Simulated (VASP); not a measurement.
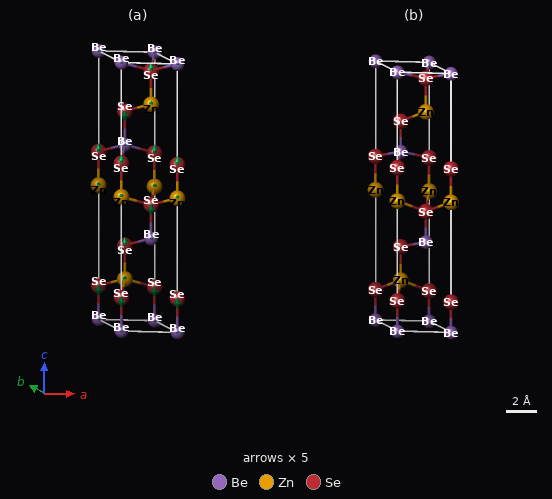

The structure of a crystal of BeZnSe$_{2}$ (a generated structure, set up in R3m) before (left) and after (right) a relaxation, at one scale. The green arrows give the displacements (the part carried along by the change of the cell is left out), magnified 5 times.

A ball-and-stick model of the conventional cell (3 times the calculation's cell), seen slightly off an axis. Lengths and directions refer to the drawn axes.

The run lets cell and atoms move.

The calculation used VASP 6.6.1, Kohn-Sham DFT of a periodic cell, PBEsol, VASP PAW PBE potentials, recommended.

Input file:
```
SYSTEM = BeZnSe2
PREC = Accurate ; ENCUT = 200
EDIFF = 1E-7 ; ISMEAR = 0
SIGMA = 0.02 ; LREAL = .False.
LASPH = .True. ; NELM = 100
ALGO = Normal ; ISIF = 3
LWAVE = .False. ; LCHARG = .False.
GGA = PS ; IBRION = 2
NSW = 60 ; EDIFFG = -0.02
```

Launched with:
```bash
cat potpaw_PBE.64/Be/POTCAR potpaw_PBE.64/Zn/POTCAR potpaw_PBE.64/Se/POTCAR > POTCAR
mpirun -np 1 vasp_std > vasp.out
```

Question: What changed between the two?

Answer: Over 10 geometry steps the energy falls by 181 meV per atom. The largest force component goes from 0.84 to 0.0098 eV/Å. Pressure: −17.19 GPa at the start and 0.01 GPa at the end. The atom that moves furthest relative to the cell is a Se atom (0.14 Å along −c). By element the largest moves are Se 0.14 Å, Zn 0.04 Å, Be 0.02 Å. The drawn cell changes as follows: a = b 3.830 → 3.668 Å (−4.2 %), c 18.763 → 18.091 Å (−3.6 %); the volume changes by −11.6 %. Some distances before and after: Be–Se 2.345 → 2.137 Å, Be–Se 2.345 → 2.206 Å, Se–Zn 2.345 → 2.318 Å. Bond angles that change, for instance: Zn–Se–Zn 109.5° → 104.6°, Se–Zn–Se 109.5° → 104.6°, Se–Zn–Se 109.5° → 114.0°. The space group stays R3m (No. 160). At step 1 the optimiser overshot: the energy rose above the start, and the next steps came back. The volume changes by over a tenth within one run on a fixed set of plane waves, so the end point should be relaxed again from the new cell.

Cost: the PBEsol cell relaxation behind this (4 atoms in its input) needed 2.1 min of wall time on one MPI rank of Intel Xeon 6975P-C (Granite Rapids). The host was shared with other jobs.

A closer look at the VASP input:

There is a fault in the input of the VASP run above. ENCUT = 200 eV lies below the default cutoff (ENMAX) of the Zn potential. An incomplete basis shows most in the stress, where it acts as a false pressure (Pulay stress), and so also in a relaxed cell. The usual choice for stresses is about 1.3 times the largest ENMAX.

The run was repeated with this line in the INCAR, and nothing else changed:

```
ENCUT = 360
```

|  | first run | second run |
| --- | --- | --- |
| relaxed volume per atom (Å³) | 17.57 | 19.63 |
| relaxed length of the first cell vector (Å) | 3.668 | 3.810 |
| relaxed length of the third cell vector (Å) | 6.391 | 6.622 |
| gap on the k mesh (eV) | 1.97 | 2.23 |

With the change the relaxed volume per atom grows by 2.06 Å³ (12 %) and the gap rises by 0.26 eV. As far as this setting goes, the second run's values are the better ones. The other settings and the input cell are as before, and weren't tested. The table's cell vectors are those of the input file, which needn't be the axes named or drawn above.

Both runs used VASP 6.6.1, the later one in a build with local bug fixes that don't change this comparison. The second took 157 s on one core of an Intel Xeon 6975P-C, on a shared host.
